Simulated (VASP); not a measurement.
**SnGeO$_{4}$: geometry relaxation (part 4 of 5)**

Continued. System: SnGeO$_{4}$ (6 atoms in the cell). Method: Kohn-Sham DFT of a periodic cell, LDA, VASP PAW LDA potentials, recommended, no spin polarisation (VASP 6.6.1); cutoff 300 eV, 6×4×4 k-mesh, Gaussian smearing of 0.02 eV. 

Geometry of the input (Å; fractional positions):
```
0.0000  0.0000  3.0731
4.5652  0.0000  0.0000
0.0000  4.5652  0.0000
Ge 0.5000  0.5000  0.5000
Sn 0.0000  0.0000  0.0000
O  0.5000  0.1940  0.8060
O  0.5000  0.8060  0.1940
O  0.0000  0.3060  0.3060
O  0.0000  0.6940  0.6940
```

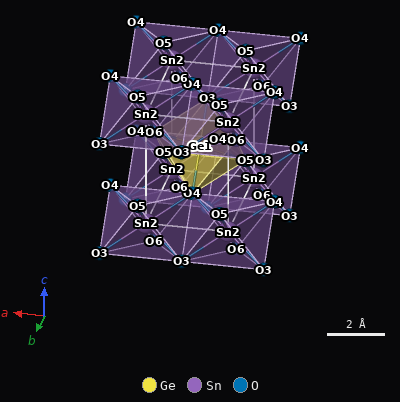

The geometry at step 6, counting from 0 (polyhedral view of the cell of the calculation, seen at an oblique angle; polyhedra are completed across the faces of the cell; atoms are numbered from 1 in the order of the input).

Parts of OUTCAR, continued:
```
------------------------ aborting loop because EDIFF is reached ----------------------------------------

  FORCE on cell =-STRESS in cart. coord.  units (eV):
  Direction    XX          YY          ZZ          XY          YZ          ZX
  --------------------------------------------------------------------------------------
  -------------------------------------------------------------------------------------
  Total        0.0397571      0.0397571      0.0840020      0.0061533      0.0000000      0.0000000
  in kB        1.1263395      1.1263395      2.3798202      0.1743272      0.0000000      0.0000000
  external PRESSURE =       1.5441664 kB  Pullay stress =       0.0000000 kB

 VOLUME and BASIS-vectors are now :
 -----------------------------------------------------------------------------
  energy-cutoff  :      300.00
  volume of cell :       56.55
      direct lattice vectors                 reciprocal lattice vectors
     0.000000000  0.000000000  2.962205171     0.000000000  0.000000000  0.337586339
     4.369431245  0.019648802  0.000000000     0.228867367 -0.001029189  0.000000000
     0.019648802  4.369431245  0.000000000    -0.001029189  0.228867367  0.000000000

 POSITION                                       TOTAL-FORCE (eV/Angst)
 -----------------------------------------------------------------------------------
      2.19454      2.19454      1.48110         0.000000      0.000000      0.000000
      0.00000      0.00000      2.96221         0.000000      0.000000      0.000000
      0.93553      3.45355      1.48110         0.008604     -0.008604      0.000000
      3.45355      0.93553      1.48110        -0.008604      0.008604      0.000000
      1.38580      1.38580      0.00000         0.004270      0.004270      0.000000
      3.00328      3.00328      0.00000        -0.004270     -0.004270     -0.000000
 -----------------------------------------------------------------------------------
    total drift:                               -0.000000      0.000000      0.000000

  FREE ENERGIE OF THE ION-ELECTRON SYSTEM (eV)
  ---------------------------------------------------
  free  energy   TOTEN  =       -44.6499020297 eV

  energy  without entropy=      -44.6499020297  energy(sigma->0) =      -44.64990203

--------------------------------------- Ionic step       16  -------------------------------------------

 number of electron      51.9999936 magnetization

 Free energy of the ion-electron system (eV)
  ---------------------------------------------------
  ext. energy  EPLUGINS =         0.00000000
  ---------------------------------------------------
  free energy    TOTEN  =       -44.64991853 eV

  energy without entropy =      -44.64991853  energy(sigma->0) =      -44.64991853

 E-fermi :   7.4190     XC(G=0): -12.8913

 val. band max:        7.2818892058   @ k =   0.0000   0.0000   0.0000
 cond. band min:       9.8760338071   @ k =   0.0000   0.0000   0.0000
 fundamental gap:      2.5941446012
 Fermi energy:         7.4190425371

 k-point     1 :       0.0000    0.0000    0.0000
  band No.  band energies     occupation
      1     -16.8518      2.00000
      2     -16.5010      2.00000
      3     -16.5008      2.00000
      4     -16.3764      2.00000
      5     -16.3088      2.00000
      6     -13.9362      2.00000
      7     -13.5903      2.00000
      8     -12.7248      2.00000
      9     -12.6280      2.00000
     10     -12.4125      2.00000
     11     -12.3641      2.00000
     12     -10.8658      2.00000
     13     -10.2346      2.00000
     14      -8.3303      2.00000
     15      -2.6603      2.00000
     16       1.3240      2.00000
     17       2.0132      2.00000
     18       2.4961      2.00000
     19       2.7253      2.00000
     20       4.7239      2.00000
     21       4.9434      2.00000
     22       5.2812      2.00000
     23       5.6882      2.00000
     24       6.3214      2.00000
     25       6.3984      2.00000
     26       7.2819      2.00000
     27       9.8760      0.00000
     28      13.2498      0.00000
     29      13.8738      0.00000
     30      14.8526      0.00000
     31      17.9052      0.00000

 k-point     2 :       0.1667    0.0000    0.0000
  band No.  band energies     occupation
      1     -16.8096      2.00000
      2     -16.5742      2.00000
      3     -16.4687      2.00000
      4     -16.3738      2.00000
      5     -16.3213      2.00000
      6     -13.6599      2.00000
      7     -13.4303      2.00000
      8     -13.2753      2.00000
      9     -12.5585      2.00000
     10     -12.4227      2.00000
     11     -12.4005      2.00000
     12     -10.1156      2.00000
     13      -9.9779      2.00000
     14      -8.5761      2.00000
     15      -2.7706      2.00000
     16       1.6740      2.00000
     17       1.7498      2.00000
     18       2.7708      2.00000
     19       2.9617      2.00000
     20       3.1928      2.00000
     21       4.2495      2.00000
     22       4.4495      2.00000
     23       4.7033      2.00000
     24       6.2742      2.00000
     25       6.4375      2.00000
     26       6.9304      2.00000
     27      11.3445      0.00000
     28      14.6970      0.00000
     29      14.7060      0.00000
     30      16.1012      0.00000
     31      16.5361      0.00000

 k-point     3 :       0.3333    0.0000    0.0000
  band No.  band energies     occupation
      1     -16.7396      2.00000
      2     -16.7122      2.00000
      3     -16.3944      2.00000
      4     -16.3684      2.00000
      5     -16.3461      2.00000
      6     -13.9381      2.00000
      7     -13.4385      2.00000
      8     -12.5626      2.00000
      9     -12.5351      2.00000
     10     -12.3764      2.00000
     11     -12.3302      2.00000
     12      -9.4535      2.00000
     13      -9.4418      2.00000
     14      -8.9951      2.00000
     15      -2.7213      2.00000
     16       0.6124      2.00000
     17       1.9861      2.00000
     18       2.3241      2.00000
     19       2.3291      2.00000
     20       2.8997      2.00000
     21       3.6523      2.00000
     22       3.7409      2.00000
     23       3.7738      2.00000
     24       5.8911      2.00000
     25       6.0074      2.00000
     26       6.0182      2.00000
     27      13.3225      0.00000
     28      15.4633      0.00000
     29      16.4220      0.00000
     30      17.2806      0.00000
     31      18.3870      0.00000

 k-point     4 :       0.5000    0.0000    0.0000
  band No.  band energies     occupation
      1     -16.7771      2.00000
      2     -16.7114      2.00000
      3     -16.3657      2.00000
      4     -16.3585      2.00000
      5     -16.3526      2.00000
      6     -14.1890      2.00000
      7     -13.3680      2.00000
      8     -12.5888      2.00000
      9     -12.3642      2.00000
     10     -12.3414      2.00000
     11     -11.2853      2.00000
     12     -10.6125      2.00000
     13      -9.1544      2.00000
     14      -8.4784      2.00000
     15      -2.2515      2.00000
     16      -0.7556      2.00000
     17       1.6275      2.00000
     18       1.7836      2.00000
     19       2.4772      2.00000
     20       2.8045      2.00000
     21       3.3130      2.00000
     22       4.3579      2.00000
     23       4.4200      2.00000
     24       5.1050      2.00000
     25       5.4849      2.00000
     26       5.5508      2.00000
     27      14.5265      0.00000
     28      14.7805      0.00000
     29      16.9555      0.00000
     30      18.8742      0.00000
     31      19.5982      0.00000

 k-point     5 :       0.0000    0.2500    0.0000
  band No.  band energies     occupation
      1     -16.8424      2.00000
      2     -16.5007      2.00000
      3     -16.5000      2.00000
      4     -16.3751      2.00000
      5     -16.3086      2.00000
      6     -13.9762      2.00000
      7     -13.3772      2.00000
      8     -12.7266      2.00000
      9     -12.6595      2.00000
     10     -12.4082      2.00000
     11     -12.3652      2.00000
     12     -11.2196      2.00000
     13     -10.1329      2.00000
     14      -8.3716      2.00000
     15      -2.2100      2.00000
     16       0.7914      2.00000
     17       2.3087      2.00000
     18       2.3773      2.00000
     19       3.2592      2.00000
     20       4.3161      2.00000
     21       4.9657      2.00000
     22       5.2889      2.00000
     23       5.3140      2.00000
     24       5.8840      2.00000
     25       6.4323      2.00000
     26       6.8909      2.00000
     27      11.0842      0.00000
     28      13.5401      0.00000
     29      14.1658      0.00000
     30      14.9055      0.00000
     31      18.6366      0.00000

 [... the levels of 18 k-points are left out ...]

 k-point    24 :       0.5000    0.5000    0.2500
  band No.  band energies     occupation
      1     -16.7885      2.00000
      2     -16.7272      2.00000
      3     -16.3631      2.00000
      4     -16.3602      2.00000
      5     -16.3508      2.00000
      6     -14.1795      2.00000
      7     -13.2964      2.00000
      8     -12.5991      2.00000
      9     -12.3482      2.00000
     10     -12.3181      2.00000
     11     -11.0565      2.00000
     12     -10.7611      2.00000
     13      -8.9288      2.00000
     14      -8.6671      2.00000
     15      -2.6230      2.00000
     16      -1.5229      2.00000
     17       0.6860      2.00000
     18       0.9167      2.00000
     19       1.9063      2.00000
     20       2.6923      2.00000
     21       4.9820      2.00000
     22       5.4582      2.00000
     23       5.5880      2.00000
     24       5.8119      2.00000
     25       6.0860      2.00000
     26       6.2856      2.00000
     27      13.2456      0.00000
     28      13.9200      0.00000
     29      17.0329      0.00000
     30      17.2999      0.00000
     31      19.5333      0.00000

 [... further k-points ...]

------------------------ aborting loop because EDIFF is reached ----------------------------------------

  FORCE on cell =-STRESS in cart. coord.  units (eV):
  Direction    XX          YY          ZZ          XY          YZ          ZX
  --------------------------------------------------------------------------------------
  -------------------------------------------------------------------------------------
  Total        0.0061768      0.0061768      0.0023351     -0.0045862      0.0000000      0.0000000
  in kB        0.1749392      0.1749392      0.0661338     -0.1298905      0.0000000      0.0000000
  external PRESSURE =       0.1386707 kB  Pullay stress =       0.0000000 kB

 VOLUME and BASIS-vectors are now :
 -----------------------------------------------------------------------------
  energy-cutoff  :      300.00
  volume of cell :       56.57
      direct lattice vectors                 reciprocal lattice vectors
     0.000000000  0.000000000  2.962916966     0.000000000  0.000000000  0.337505239
     4.369575952  0.019765402  0.000000000     0.228859842 -0.001035228  0.000000000
     0.019765402  4.369575952  0.000000000    -0.001035228  0.228859842  0.000000000

 POSITION                                       TOTAL-FORCE (eV/Angst)
 -----------------------------------------------------------------------------------
      2.19467      2.19467      1.48146        -0.000000     -0.000000      0.000000
      0.00000      0.00000      0.00000         0.000000     -0.000000      0.000000
      0.93582      3.45352      1.48146        -0.001816      0.001816      0.000000
      3.45352      0.93582      1.48146         0.001816     -0.001816      0.000000
      1.38599      1.38599      0.00000        -0.001255     -0.001255      0.000000
      3.00335      3.00335      0.00000         0.001255      0.001255      0.000000
 -----------------------------------------------------------------------------------
    total drift:                               -0.000000      0.000000      0.000000

  FREE ENERGIE OF THE ION-ELECTRON SYSTEM (eV)
  ---------------------------------------------------
  free  energy   TOTEN  =       -44.6499185319 eV

  energy  without entropy=      -44.6499185319  energy(sigma->0) =      -44.64991853

 reached required accuracy - stopping structural energy minimisation
```

CONTCAR:
```
SnGeO4
   1.00000000000000
     0.0000000000000000    0.0000000000000000    2.9629169660225618
     4.3695759522745892    0.0197654015238956    0.0000000000000000
     0.0197654015238956    4.3695759522745892    0.0000000000000000
  Ge              Sn              O
     1     1     4
Direct
     0.5000000000000000    0.5000000000000000    0.5000000000000000
     0.0000000000000000    0.0000000000000000    0.0000000000000000
     0.5000000000000000    0.2105959794988647    0.7894040205011353
     0.5000000000000000    0.7894040205011353    0.2105959794988647
     0.0000000000000000    0.3157636221328023    0.3157636221328023
     0.0000000000000000    0.6842363778671975    0.6842363778671975

  0.00000000E+00  0.00000000E+00  0.00000000E+00
  0.00000000E+00  0.00000000E+00  0.00000000E+00
  0.00000000E+00  0.00000000E+00  0.00000000E+00
  0.00000000E+00  0.00000000E+00  0.00000000E+00
  0.00000000E+00  0.00000000E+00  0.00000000E+00
  0.00000000E+00  0.00000000E+00  0.00000000E+00
```

Trajectory as extended XYZ (Å, eV, eV/Å), 16 frames, from step=0 to step=15:
```
6
Lattice="0.0000 0.0000 3.0731 4.5652 0.0000 0.0000 0.0000 4.5652 0.0000" Properties=species:S:1:pos:R:3:forces:R:3 step=0 energy=-42.87716
Ge    2.2826    2.2826    1.5365    0.0000   0.0000   0.0000
Sn    0.0000    0.0000    0.0000    0.0000   0.0000   0.0000
O     0.8858    3.6794    1.5365    2.0390  -2.0390   0.0000
O     3.6794    0.8858    1.5365   -2.0390   2.0390   0.0000
O     1.3968    1.3968    0.0000    2.0641   2.0641   0.0000
O     3.1683    3.1683    0.0000   -2.0641  -2.0641   0.0000
6
Lattice="0.0000 0.0000 2.6187 3.8796 0.0864 0.0000 0.0864 3.8796 0.0000" Properties=species:S:1:pos:R:3:forces:R:3 step=1 energy=-30.52469
Ge    1.9830    1.9830    1.3093    0.0000   0.0000   0.0000
Sn    0.0000    0.0000    0.0000    0.0000   0.0000   0.0000
O     0.9041    3.0619    1.3093   -2.3852   2.3852   0.0000
O     3.0619    0.9041    1.3093    2.3852  -2.3852   0.0000
O     1.3000    1.3000    0.0000   -7.0848  -7.0848   0.0000
O     2.6660    2.6660    0.0000    7.0848   7.0848   0.0000
6
Lattice="0.0000 0.0000 2.9545 4.3863 0.0225 0.0000 0.0225 4.3863 0.0000" Properties=species:S:1:pos:R:3:forces:R:3 step=2 energy=-44.19124
Ge    2.2044    2.2044    1.4773    0.0000   0.0000   0.0000
Sn    0.0000    0.0000    0.0000    0.0000   0.0000   0.0000
O     0.8796    3.5292    1.4773    2.8313  -2.8313   0.0000
O     3.5292    0.8796    1.4773   -2.8313   2.8313   0.0000
O     1.3633    1.3633    0.0000    1.7330   1.7330   0.0000
O     3.0455    3.0455    0.0000   -1.7330  -1.7330   0.0000
6
Lattice="0.0000 0.0000 2.9424 4.3680 0.0248 0.0000 0.0248 4.3680 0.0000" Properties=species:S:1:pos:R:3:forces:R:3 step=3 energy=-44.21680
Ge    2.1964    2.1964    1.4712    0.0000   0.0000   0.0000
Sn    0.0000    0.0000    0.0000    0.0000   0.0000   0.0000
O     0.8805    3.5124    1.4712    2.8355  -2.8355   0.0000
O     3.5124    0.8805    1.4712   -2.8355   2.8355   0.0000
O     1.3610    1.3610    0.0000    1.6099   1.6099   0.0000
O     3.0318    3.0318    0.0000   -1.6099  -1.6099   0.0000
6
Lattice="0.0000 0.0000 2.9363 4.3588 0.0260 0.0000 0.0260 4.3588 0.0000" Properties=species:S:1:pos:R:3:forces:R:3 step=4 energy=-44.21924
Ge    2.1924    2.1924    1.4682    0.0000   0.0000   0.0000
Sn    0.0000    0.0000    0.0000    0.0000   0.0000   0.0000
O     0.8809    3.5039    1.4682    2.8352  -2.8352   0.0000
O     3.5039    0.8809    1.4682   -2.8352   2.8352   0.0000
O     1.3599    1.3599    0.0000    1.5444   1.5444   0.0000
O     3.0250    3.0250    0.0000   -1.5444  -1.5444   0.0000
6
Lattice="0.0000 0.0000 2.9780 4.2988 0.0663 0.0000 0.0663 4.2988 0.0000" Properties=species:S:1:pos:R:3:forces:R:3 step=5 energy=-43.21511
Ge    2.1826    2.1826    1.4890    0.0000   0.0000   0.0000
Sn    0.0000    0.0000    2.9780    0.0000   0.0000   0.0000
O     1.0368    3.3283    1.4890   -5.4267   5.4267   0.0000
O     3.3283    1.0368    1.4890    5.4267  -5.4267   0.0000
O     1.4386    1.4386    2.9780   -3.5688  -3.5688   0.0000
O     2.9265    2.9265    0.0000    3.5688   3.5688   0.0000
6
Lattice="0.0000 0.0000 2.9515 4.3370 0.0407 0.0000 0.0407 4.3370 0.0000" Properties=species:S:1:pos:R:3:forces:R:3 step=6 energy=-44.60185
Ge    2.1888    2.1888    1.4757    0.0000   0.0000   0.0000
Sn    0.0000    0.0000    0.0000    0.0000   0.0000   0.0000
O     0.9363    3.4414    1.4757    0.3358  -0.3358   0.0000
O     3.4414    0.9363    1.4757   -0.3358   0.3358   0.0000
O     1.3884    1.3884    0.0000   -0.2837  -0.2837   0.0000
O     2.9893    2.9893    0.0000    0.2837   0.2837   0.0000
6
Lattice="0.0000 0.0000 3.0189 4.4235 0.0044 0.0000 0.0044 4.4235 0.0000" Properties=species:S:1:pos:R:3:forces:R:3 step=7 energy=-44.47278
Ge    2.2139    2.2139    1.5095    0.0000   0.0000   0.0000
Sn    0.0000    0.0000    0.0000    0.0000   0.0000   0.0000
O     0.9349    3.4930    1.5095   -0.0420   0.0420   0.0000
O     3.4930    0.9349    1.5095    0.0420  -0.0420   0.0000
O     1.3919    1.3919    0.0000    0.3844   0.3844   0.0000
O     3.0360    3.0360    0.0000   -0.3844  -0.3844   0.0000
6
Lattice="0.0000 0.0000 2.9740 4.3659 0.0286 0.0000 0.0286 4.3659 0.0000" Properties=species:S:1:pos:R:3:forces:R:3 step=8 energy=-44.64563
Ge    2.1972    2.1972    1.4870    0.0000   0.0000   0.0000
Sn    0.0000    0.0000    0.0000    0.0000   0.0000   0.0000
O     0.9359    3.4585    1.4870    0.1848  -0.1848   0.0000
O     3.4585    0.9359    1.4870   -0.1848   0.1848   0.0000
O     1.3895    1.3895    0.0000   -0.0373  -0.0373   0.0000
O     3.0049    3.0049    0.0000    0.0373   0.0373   0.0000
6
Lattice="0.0000 0.0000 2.9735 4.3653 0.0288 0.0000 0.0288 4.3653 0.0000" Properties=species:S:1:pos:R:3:forces:R:3 step=9 energy=-44.64564
Ge    2.1970    2.1970    1.4868    0.0000   0.0000   0.0000
Sn    0.0000    0.0000    0.0000    0.0000   0.0000   0.0000
O     0.9359    3.4582    1.4868    0.1874  -0.1874   0.0000
O     3.4582    0.9359    1.4868   -0.1874   0.1874   0.0000
O     1.3895    1.3895    0.0000   -0.0418  -0.0418   0.0000
O     3.0046    3.0046    0.0000    0.0418   0.0418   0.0000
6
Lattice="0.0000 0.0000 2.9667 4.3653 0.0178 0.0000 0.0178 4.3653 0.0000" Properties=species:S:1:pos:R:3:forces:R:3 step=10 energy=-44.64950
Ge    2.1916    2.1916    1.4833    0.0000   0.0000   0.0000
Sn    0.0000    0.0000    0.0000    0.0000   0.0000   0.0000
O     0.9333    3.4498    1.4833   -0.0130   0.0130   0.0000
O     3.4498    0.9333    1.4833    0.0130  -0.0130   0.0000
O     1.3844    1.3844    0.0000   -0.0053  -0.0053   0.0000
O     2.9987    2.9987    0.0000    0.0053   0.0053   0.0000
6
Lattice="0.0000 0.0000 2.9672 4.3653 0.0186 0.0000 0.0186 4.3653 0.0000" Properties=species:S:1:pos:R:3:forces:R:3 step=11 energy=-44.64952
Ge    2.1919    2.1919    1.4836    0.0000   0.0000   0.0000
Sn    0.0000    0.0000    0.0000    0.0000   0.0000   0.0000
O     0.9335    3.4504    1.4836    0.0017  -0.0017   0.0000
O     3.4504    0.9335    1.4836   -0.0017   0.0017   0.0000
O     1.3848    1.3848    0.0000   -0.0082  -0.0082   0.0000
O     2.9991    2.9991    0.0000    0.0082   0.0082   0.0000
6
Lattice="0.0000 0.0000 2.9633 4.3701 0.0200 0.0000 0.0200 4.3701 0.0000" Properties=species:S:1:pos:R:3:forces:R:3 step=12 energy=-44.64990
Ge    2.1951    2.1951    1.4816    0.0000   0.0000   0.0000
Sn    0.0000    0.0000    0.0000    0.0000   0.0000   0.0000
O     0.9363    3.4538    1.4816   -0.0140   0.0140   0.0000
O     3.4538    0.9363    1.4816    0.0140  -0.0140   0.0000
O     1.3863    1.3863    0.0000   -0.0058  -0.0058   0.0000
O     3.0038    3.0038    0.0000    0.0058   0.0058   0.0000
```

(Continued in part 5 of 5.)

The LDA cell relaxation behind this (6 atoms in its input) took 2.8 min of wall time on 2 MPI ranks of Intel Xeon Platinum 8488C (Sapphire Rapids). The command was `mpirun -np 2 vasp_std > vasp.out`. The host was shared with other jobs, which can slow a run.

A closer look at the VASP input:

A setting needs another look in the VASP run above. ENCUT = 300 eV lies below the default cutoff (ENMAX) of the O potential. An incomplete basis shows most in the stress, where it acts as a false pressure (Pulay stress), and so also in a relaxed cell. The usual choice for stresses is about 1.3 times the largest ENMAX.

The run was repeated with this line in the INCAR, and nothing else changed:

```
ENCUT = 520
```

|  | first run | second run |
| --- | --- | --- |
| relaxed volume per atom (Å³) | 9.43 | 10.54 |
| relaxed length of the first cell vector (Å) | 2.963 | 3.041 |
| relaxed length of the second cell vector (Å) | 4.370 | 4.560 |
| relaxed length of the third cell vector (Å) | 4.370 | 4.560 |
| gap on the k mesh (eV) | 2.59 | 1.20 |

With the change the gap falls by 1.39 eV and the relaxed volume per atom grows by 1.11 Å³ (12 %). As far as this setting goes, the second run's values are the better ones. The other settings and the input cell are as before, and weren't tested.

Both runs used VASP 6.6.1, the later one in a build with local bug fixes that don't change this comparison. The second took 240 s on one core of an Intel Xeon 6975P-C, on a shared host.
